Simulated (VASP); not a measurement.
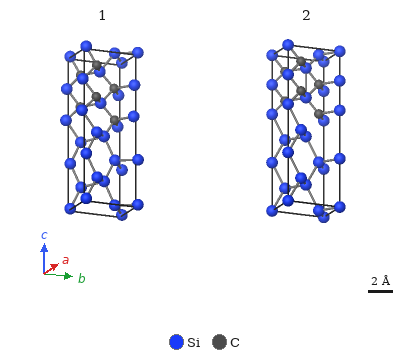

Two geometries of an interface cell of composition Si3C, drawn at one scale. One is the start of a relaxation, the other its converged end. Style: ball-and-stick. Shown: the cell of the calculation, from a free direction.

The calculation used Kohn-Sham DFT of a periodic cell, LDA, VASP PAW LDA potentials, recommended in VASP. Settings: plane-wave cutoff 220 eV; k-point mesh 3 × 2 × 1; occupations gaussian; smearing width 0.05 eV; no spin polarisation.

Question: Which one is relaxed?

Answer: Structure 1 is the relaxed one. The run lets the atoms and part of the cell move. The largest move relative to the cell is that of a Si atom, 0.47 Å along +c. Largest moves by element: Si 0.47 Å, C 0.37 Å. The volume changes by −2.3 %, with a unchanged at 3.464 Å, b unchanged at 4.899 Å, c 14.082 → 13.757 Å (−2.3 %). Some distances before and after: C–Si 2.504 → 1.874 Å, Si–Si 3.521 → 2.993 Å, Si–Si 1.813 → 2.307 Å, Si–Si 2.673 → 2.991 Å. New near contacts form, among them: C–Si (2.50 → 1.87 Å). Bond angles that change, for instance: Si–Si–C 108.2° → 120.8°, Si–Si–C 108.2° → 97.6°, Si–Si–Si 109.5° → 100.3°. The energy falls by 7.365 eV per cell of the calculation in 31 geometry steps. Largest force component: 12 eV/Å at the start, 0.011 eV/Å at the end. Pressure: 0.39 GPa at the start and −9.91 GPa at the end.

Run time: the LDA cell relaxation behind this (16 atoms in its input) took 43 s of wall time on 8 MPI ranks of AMD EPYC 7R13 (Zen 3). The command was `mpirun -np 8 vasp_std > vasp.out`. The host was shared with other jobs.

Checking the settings:

A setting needs another look in the VASP run above. ENCUT = 220 eV lies below the default cutoff (ENMAX) of the C potential. An incomplete basis shows most in the stress, where it acts as a false pressure (Pulay stress), and so also in a relaxed cell. The usual choice for stresses is about 1.3 times the largest ENMAX.

The run was repeated with this line in the INCAR, and nothing else changed:

```
ENCUT = 520
```

|  | first run | second run |
| --- | --- | --- |
| relaxed volume per atom (Å³) | 14.59 | 14.99 |
| relaxed length of the third cell vector (Å) | 13.757 | 14.132 |
| gap on the k mesh (eV) | 0.45 | 0.19 |

With the change the relaxed volume per atom grows by 0.40 Å³ (2.7 %) and the gap falls by 0.26 eV. As far as this setting goes, the second run's values are the better ones. The other settings and the input cell are as before, and weren't tested. The table's cell vectors are those of the input file, which needn't be the axes named or drawn above. Both runs hold part of the cell fixed (LATTICE_CONSTRAINTS).

Both runs used VASP 6.6.1, the later one in a build with local bug fixes that don't change this comparison. The second took 6.3 min on one core of an Intel Xeon 6975P-C, on a shared host.
